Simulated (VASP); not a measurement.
# BeSi with PBEsol: from relaxation to properties, part 3 of 3

Aim: relax BeSi, then compute properties on the relaxed cell. The cell is invented: other elements were put on sites of a known structure type. It may not be a known or stable phase.

VASP 6.6.1; PBEsol; plane waves and PAW (Be, Si); invented cell.

Still holding for the runs below: The k-mesh is coarse for a metal.

So far. Step 9 (Volume scan with PBEsol, volume scale 0.98): The run ends at a pressure of 2.02 GPa.

## Step 10: Volume scan with PBEsol, volume scale 1

INCAR

```
SYSTEM = BeSi
PREC = Accurate
ENCUT = 400
EDIFF = 1E-06
NELM = 100
ISMEAR = 0
SIGMA = 0.05
LREAL = .FALSE.
ALGO = Normal
GGA = PS
LORBIT = 11
LWAVE = .FALSE.
LCHARG = .FALSE.
ISIF = 2
```

POSCAR

```
BeSi
1.0
    2.8238981152      0.0000000000      0.0000000000
    0.0000000000      2.8238981152      0.0000000000
    0.0000000000      0.0000000000      2.8238981152
Be Si
1 1
Direct
    0.5000000000      0.5000000000      0.5000000000
    0.0000000000      0.0000000000      0.0000000000
```

KPOINTS

```
Automatic mesh
0
Gamma
9 9 9
0 0 0
```

Potentials, in the order of the species: Be and Si (PBE family, release 64).

Started as:

```bash
> mpirun -np 1 vasp_std
```

Output:

```text
[... set-up lines as in an earlier step ...]
 entering main loop
       N       E                     dE             d eps       ncg     rms          rms(c)
[... 11 cycles as in an earlier step ...]
   1 F= -.87652006E+01 E0= -.87634415E+01  d E =-.351829E-02
```

Run time: 3.8 s. Hardware: 1 MPI rank of AMD EPYC 7R43, shared host; peak memory 0.08 GiB.

From OUTCAR (step 10):

```text
[... 6 parts as in an earlier step ...]

[... 1 further part left out ...]
[key lines of the parts left out:]
E-fermi :   9.1680
```

The pressure falls from 2.02 to -0.02 GPa.

The run ends at a pressure of -0.02 GPa.

## Step 11: Volume scan with PBEsol, volume scale 1.02

INCAR is that of step 10.

POSCAR

```
BeSi
1.0
    2.8425999722      0.0000000000      0.0000000000
    0.0000000000      2.8425999722      0.0000000000
    0.0000000000      0.0000000000      2.8425999722
Be Si
1 1
Direct
    0.5000000000      0.5000000000      0.5000000000
    0.0000000000      0.0000000000      0.0000000000
```

KPOINTS is that of step 10.

Started as:

```bash
> mpirun -np 1 vasp_std
```

Output:

```text
[... set-up lines as in an earlier step ...]
 entering main loop
       N       E                     dE             d eps       ncg     rms          rms(c)
DAV:   1    -0.129406514718E+01   -0.12941E+01   -0.22071E+03   490   0.540E+02
DAV:   2    -0.874379219601E+01   -0.74497E+01   -0.69930E+01   679   0.658E+01
DAV:   3    -0.882570703767E+01   -0.81915E-01   -0.81904E-01   616   0.734E+00
DAV:   4    -0.882608869198E+01   -0.38165E-03   -0.38165E-03   763   0.486E-01
[...]
DAV:   9    -0.876260197338E+01    0.27118E-03   -0.13749E-03   665   0.185E-01    0.479E-02
DAV:  10    -0.876258855571E+01    0.13418E-04   -0.43249E-05   665   0.440E-02    0.147E-02
DAV:  11    -0.876258844913E+01    0.10659E-06   -0.63001E-07   483   0.618E-03
   1 F= -.87625884E+01 E0= -.87609563E+01  d E =-.326438E-02
```

Wall time 4.2 s (1 MPI rank); peak memory 0.08 GiB.

OUTCAR, selected parts (step 11):

```text
  Total       -0.2703080     -0.2703080     -0.2703080     -0.0000000      0.0000000     -0.0000000
  in kB      -18.8548139    -18.8548139    -18.8548139     -0.0000000      0.0000000     -0.0000000
  external PRESSURE =     -18.8548139 kB  Pullay stress =       0.0000000 kB

 POSITION                                       TOTAL-FORCE (eV/Angst)
 -----------------------------------------------------------------------------------
      1.42130      1.42130      1.42130         0.000000      0.000000      0.000000
      0.00000      0.00000      0.00000         0.000000      0.000000      0.000000
 -----------------------------------------------------------------------------------
    total drift:                               -0.000000      0.000000     -0.000000

  FREE ENERGIE OF THE ION-ELECTRON SYSTEM (eV)
  ---------------------------------------------------
  free  energy   TOTEN  =        -8.7625884491 eV

  energy  without entropy=       -8.7593240650  energy(sigma->0) =       -8.76095626

[... 1 part as in an earlier step ...]

[... 2 further parts left out ...]
[key lines of the parts left out:]
E-fermi :   8.9447
```

The pressure falls from -0.02 to -1.89 GPa.

The run ends at a pressure of -1.89 GPa.

## Step 12: Volume scan with PBEsol, volume scale 1.04

INCAR is that of step 11.

POSCAR

```
BeSi
1.0
    2.8610589308      0.0000000000      0.0000000000
    0.0000000000      2.8610589308      0.0000000000
    0.0000000000      0.0000000000      2.8610589308
Be Si
1 1
Direct
    0.5000000000      0.5000000000      0.5000000000
    0.0000000000      0.0000000000      0.0000000000
```

KPOINTS is that of step 11.

Started as:

```bash
> mpirun -np 1 vasp_std
```

Output:

```text
[... set-up lines as in an earlier step ...]
 entering main loop
       N       E                     dE             d eps       ncg     rms          rms(c)
DAV:   1    -0.202687048567E+01   -0.20269E+01   -0.22745E+03   504   0.543E+02
DAV:   2    -0.869038429386E+01   -0.66635E+01   -0.66247E+01   707   0.620E+01
DAV:   3    -0.881283400947E+01   -0.12245E+00   -0.12244E+00   609   0.768E+00
DAV:   4    -0.881439023200E+01   -0.15562E-02   -0.15562E-02   791   0.597E-01
[...]
DAV:   9    -0.875495348410E+01    0.62945E-04   -0.84265E-04   665   0.143E-01    0.580E-02
DAV:  10    -0.875491689236E+01    0.36592E-04   -0.12667E-04   714   0.597E-02    0.928E-03
DAV:  11    -0.875491703078E+01   -0.13841E-06   -0.14123E-06   574   0.100E-02
   1 F= -.87549170E+01 E0= -.87534244E+01  d E =-.298518E-02
```

The job ended after 6 s (1 MPI rank; peak memory 0.08 GiB).

From OUTCAR (step 12):

```text
  Total       -0.5272784     -0.5272784     -0.5272784      0.0000000      0.0000000     -0.0000000
  in kB      -36.0719942    -36.0719942    -36.0719942      0.0000000      0.0000000     -0.0000000
  external PRESSURE =     -36.0719942 kB  Pullay stress =       0.0000000 kB

 POSITION                                       TOTAL-FORCE (eV/Angst)
 -----------------------------------------------------------------------------------
      1.43053      1.43053      1.43053         0.000000      0.000000      0.000000
      0.00000      0.00000      0.00000         0.000000      0.000000      0.000000
 -----------------------------------------------------------------------------------
    total drift:                               -0.000000      0.000000     -0.000000

  FREE ENERGIE OF THE ION-ELECTRON SYSTEM (eV)
  ---------------------------------------------------
  free  energy   TOTEN  =        -8.7549170308 eV

  energy  without entropy=       -8.7519318477  energy(sigma->0) =       -8.75342444

[... 1 part as in an earlier step ...]

[... 2 further parts left out ...]
[key lines of the parts left out:]
E-fermi :   8.7300
```

The pressure falls from -1.89 to -3.61 GPa.

The run ends at a pressure of -3.61 GPa.

## Step 13: Volume scan with PBEsol, volume scale 1.06

A prediction first. A parabola through the 6 pressures of evenly scaled cells so far, P = 0.01 -97.5 t +129 t² GPa with t = ln(V/V₁) and V₁ the volume at scale 1, gives -5.24 GPa at t = +0.0583.

INCAR is that of step 12.

POSCAR

```
BeSi
1.0
    2.8792827275      0.0000000000      0.0000000000
    0.0000000000      2.8792827275      0.0000000000
    0.0000000000      0.0000000000      2.8792827275
Be Si
1 1
Direct
    0.5000000000      0.5000000000      0.5000000000
    0.0000000000      0.0000000000      0.0000000000
```

KPOINTS is that of step 12.

Started as:

```bash
> mpirun -np 1 vasp_std
```

Output:

```text
[... set-up lines as in an earlier step ...]
 entering main loop
       N       E                     dE             d eps       ncg     rms          rms(c)
DAV:   1    -0.881350095240E+00   -0.88135E+00   -0.22006E+03   490   0.540E+02
DAV:   2    -0.866075673842E+01   -0.77794E+01   -0.74676E+01   707   0.631E+01
DAV:   3    -0.879711247422E+01   -0.13636E+00   -0.12556E+00   644   0.876E+00
DAV:   4    -0.879816074059E+01   -0.10483E-02   -0.10481E-02   721   0.638E-01
[...]
DAV:   9    -0.874276963762E+01    0.28967E-04   -0.14441E-04   679   0.630E-02    0.453E-02
DAV:  10    -0.874276455417E+01    0.50834E-05   -0.18800E-05   700   0.228E-02    0.422E-03
DAV:  11    -0.874276460901E+01   -0.54847E-07   -0.41297E-07   364   0.456E-03
   1 F= -.87427646E+01 E0= -.87411303E+01  d E =-.326871E-02
```

The job ended after 5.2 s (1 MPI rank; peak memory 0.08 GiB).

OUTCAR, selected parts (step 13):

```text
  Total       -0.7483621     -0.7483621     -0.7483621     -0.0000000     -0.0000000      0.0000000
  in kB      -50.2307222    -50.2307222    -50.2307222     -0.0000000     -0.0000000      0.0000000
  external PRESSURE =     -50.2307222 kB  Pullay stress =       0.0000000 kB

 POSITION                                       TOTAL-FORCE (eV/Angst)
 -----------------------------------------------------------------------------------
      1.43964      1.43964      1.43964         0.000000      0.000000      0.000000
      0.00000      0.00000      0.00000         0.000000      0.000000      0.000000
 -----------------------------------------------------------------------------------
    total drift:                               -0.000000      0.000000     -0.000000

  FREE ENERGIE OF THE ION-ELECTRON SYSTEM (eV)
  ---------------------------------------------------
  free  energy   TOTEN  =        -8.7427646090 eV

  energy  without entropy=       -8.7394959009  energy(sigma->0) =       -8.74113025

[... 1 part as in an earlier step ...]

[... 2 further parts left out ...]
[key lines of the parts left out:]
E-fermi :   8.5199
```

The pressure falls from -3.61 to -5.02 GPa. The parabola predicted -5.24 GPa, -0.22 GPa off.

## Step 14: Comparing the runs

Times are for 1 MPI rank of AMD EPYC 7R43, shared host. The series side by side:

| no. | volume scale | energy above the lowest point (meV/atom) | pressure (GPa) | time | memory (GiB) |
| --- | --- | --- | --- | --- | --- |
| 1 | 0.94 | 13.5 | 6.508 | 3.4 s | 0.07 |
| 2 | 0.96 | 5.89 | 4.254 | 5.2 s | 0.07 |
| 3 | 0.98 | 1.46 | 2.023 | 4.4 s | 0.08 |
| 4 | 1 | 0 | -0.01523 | 3.8 s | 0.08 |
| 5 | 1.02 | 1.24 | -1.885 | 4.2 s | 0.08 |
| 6 | 1.04 | 5.01 | -3.607 | 6 s | 0.08 |
| 7 | 1.06 | 11.16 | -5.023 | 5.2 s | 0.08 |

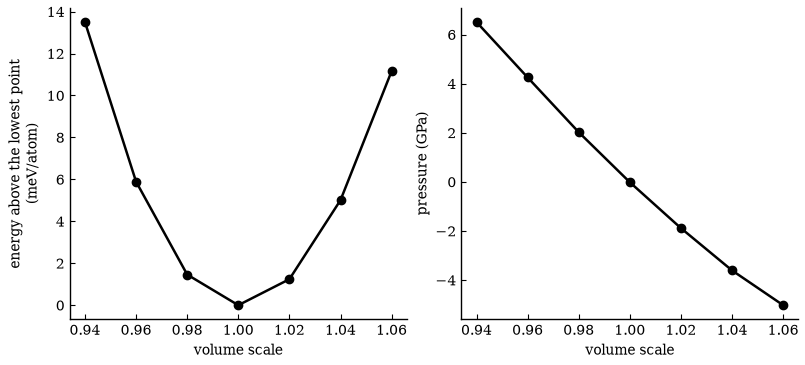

The series as plots.

## Step 15: Fit for PBEsol

This step: Birch-Murnaghan fit, PBEsol; plane waves and PAW; invented cell (VASP 6.6.1).

Derived from the runs above.

This step gave:

```
pressure derivative of the bulk modulus : 2.804
r.m.s. error of the fit                 : 7.79e-6 eV/atom
minimum inside the sampled range        : yes
bulk modulus                            : 96.96 GPa
equilibrium volume of the fit           : 11.27 Å³/atom
```

Table of energy above the fitted minimum by volume:

```csv
volume (Å³/atom),energy above the fitted minimum (eV/atom)
10.584,0.0135
10.809,0.00590
11.034,0.00148
11.259,1.3e-5
11.485,0.00126
11.710,0.00502
11.935,0.0112
```

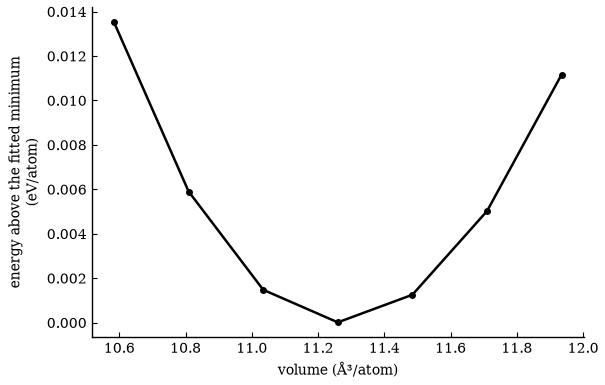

Energy above the fitted minimum against volume.

The fitted volume lies +0.06 % from the relaxed one.

## Step 16: What came out

| Quantity | Value |
| --- | --- |
| relaxed volume | 11.26 Å³/atom |
| relaxed conventional cell a, b, c | 2.824, 2.824, 2.824 Å |
| space group after relaxing, within 0.02 Å | Pm-3m (No. 221) |
| band gap | none, a metal |
| highest zone-centre mode | 329 cm⁻¹ |
| bulk modulus from the fit | 97.0 GPa |
| volume from the fit | 11.3 Å³/atom |

With PBEsol, BeSi relaxes to 11.26 Å³/atom in space group Pm-3m (held by the symmetry of the run), comes out as a metal and has a bulk modulus of 97.0 GPa. Band structure (PBEsol): Of the bands kept, 4 cross the Fermi level on this path. Zone-centre phonons (PBEsol): The highest mode in this list at Γ, 329.4 cm⁻¹, is mostly motion of Be (76 % of the kinetic energy). The k-sampling is coarse for a metal, so the Fermi level, pressures and the shape of the cell carry errors. Modes at Γ alone can't show that the crystal is stable at other wave vectors. No search among competing phases was made. All values are for a static lattice at zero temperature.

[Lines on the potential files, build, host, timing and source positions are cut from VASP's logs without a mark.]

[Logs are printed without paths, hosts, clocks, repeated set-up lines and the standing remarks that a program may print on its own settings, such as how far it seeks lower states.]

[Hosts, paths, dates, database ids (printed as entryN), source tags and the programs' standing remarks are cut or masked in the printed files.]

[A measured line is paired with the nearest computed mode of its activity, which favours agreement.]
